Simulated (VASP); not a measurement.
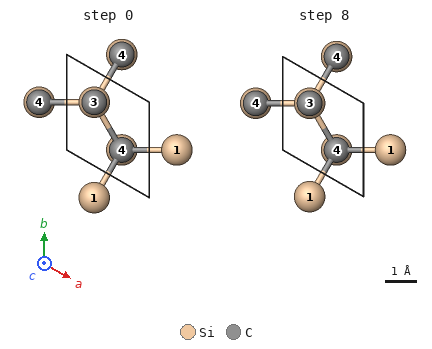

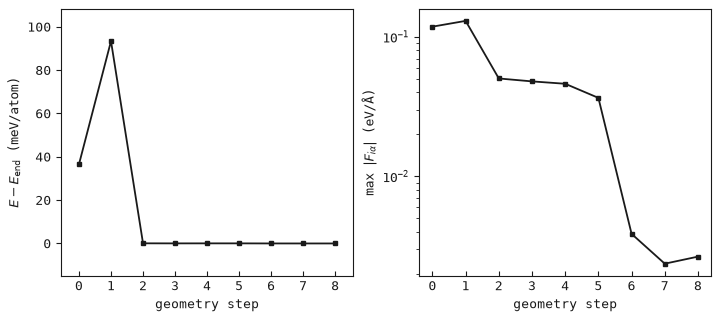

First and last geometry of a relaxation of a crystal of SiC (a generated structure, set up in P6_3mc), with the history of the run. The picture is a ball-and-stick view of the cell of the calculation, seen along the c axis.

The run lets cell and atoms move.

Theory: Kohn-Sham DFT of a periodic cell, PBE, VASP PAW PBE potentials, recommended (VASP).

Input file:
```
ALGO = Normal ; EDIFF = 1E-6
EDIFFG = -0.005 ; ENCUT = 230
GGA = PE ; IBRION = 2
ISIF = 3 ; ISMEAR = 0
LASPH = True ; LCHARG = False
LREAL = False ; LWAVE = False
NELM = 120 ; NSW = 60
PREC = Accurate ; SIGMA = 0.02
```

Command:
```bash
cat potpaw_PBE.64/Si/POTCAR potpaw_PBE.64/C/POTCAR > POTCAR
mpirun -np 1 vasp_std > vasp.out
```

Did the run converge, and what did it change?

It converged. The energy falls by 36.5 meV per atom in 8 geometry steps. Largest force component: 0.12 eV/Å at the start, 0.0027 eV/Å at the end. The pressure goes from −17.02 to −0.03 GPa. The atoms keep their places relative to the cell (all moves are under 0.005 Å). The volume changes by −6.3 %, with a = b 3.080 → 3.014 Å (−2.2 %), c 5.050 → 4.945 Å (−2.1 %). Some distances before and after: C–Si 1.904 → 1.857 Å, C–Si 1.884 → 1.845 Å. The space group stays P6_3mc (No. 186). At step 1 the optimiser overshot: the energy rose above the start, and the next steps came back. It ran on 1 thread of Intel(R) Xeon(R) Platinum 8488C (Sapphire Rapids), on a shared host.

Timing: the PBE cell relaxation behind this (4 atoms in its input) needed 19 s of wall time on one MPI rank of Intel Xeon Platinum 8488C (Sapphire Rapids). The machine was shared with other jobs, which can slow a run.

A closer look at the VASP input:

There is a fault in the input of the VASP run above. ENCUT = 230 eV lies below the default cutoff (ENMAX) of the C potential. An incomplete basis shows most in the stress, where it acts as a false pressure (Pulay stress), and so also in a relaxed cell. The usual choice for stresses is about 1.3 times the largest ENMAX.

The run was repeated with this line in the INCAR, all else as before:

```
ENCUT = 520
```

|  | first run | second run |
| --- | --- | --- |
| relaxed volume per atom (Å³) | 9.72 | 10.50 |
| relaxed length of the first cell vector (Å) | 3.014 | 3.092 |
| relaxed length of the third cell vector (Å) | 4.945 | 5.074 |
| gap on the k mesh (eV) | 2.30 | 2.46 |

With the change the relaxed volume per atom grows by 0.78 Å³ (8.0 %) and the gap rises by 0.16 eV. As far as this setting goes, the second run's values are the better ones. The other settings and the input cell are as before, and weren't tested.

Both runs used VASP 6.6.1, the later one in a build with local bug fixes that don't change this comparison. The second took 63 s on one core of an Intel Xeon Platinum 8259CL, on a shared host.
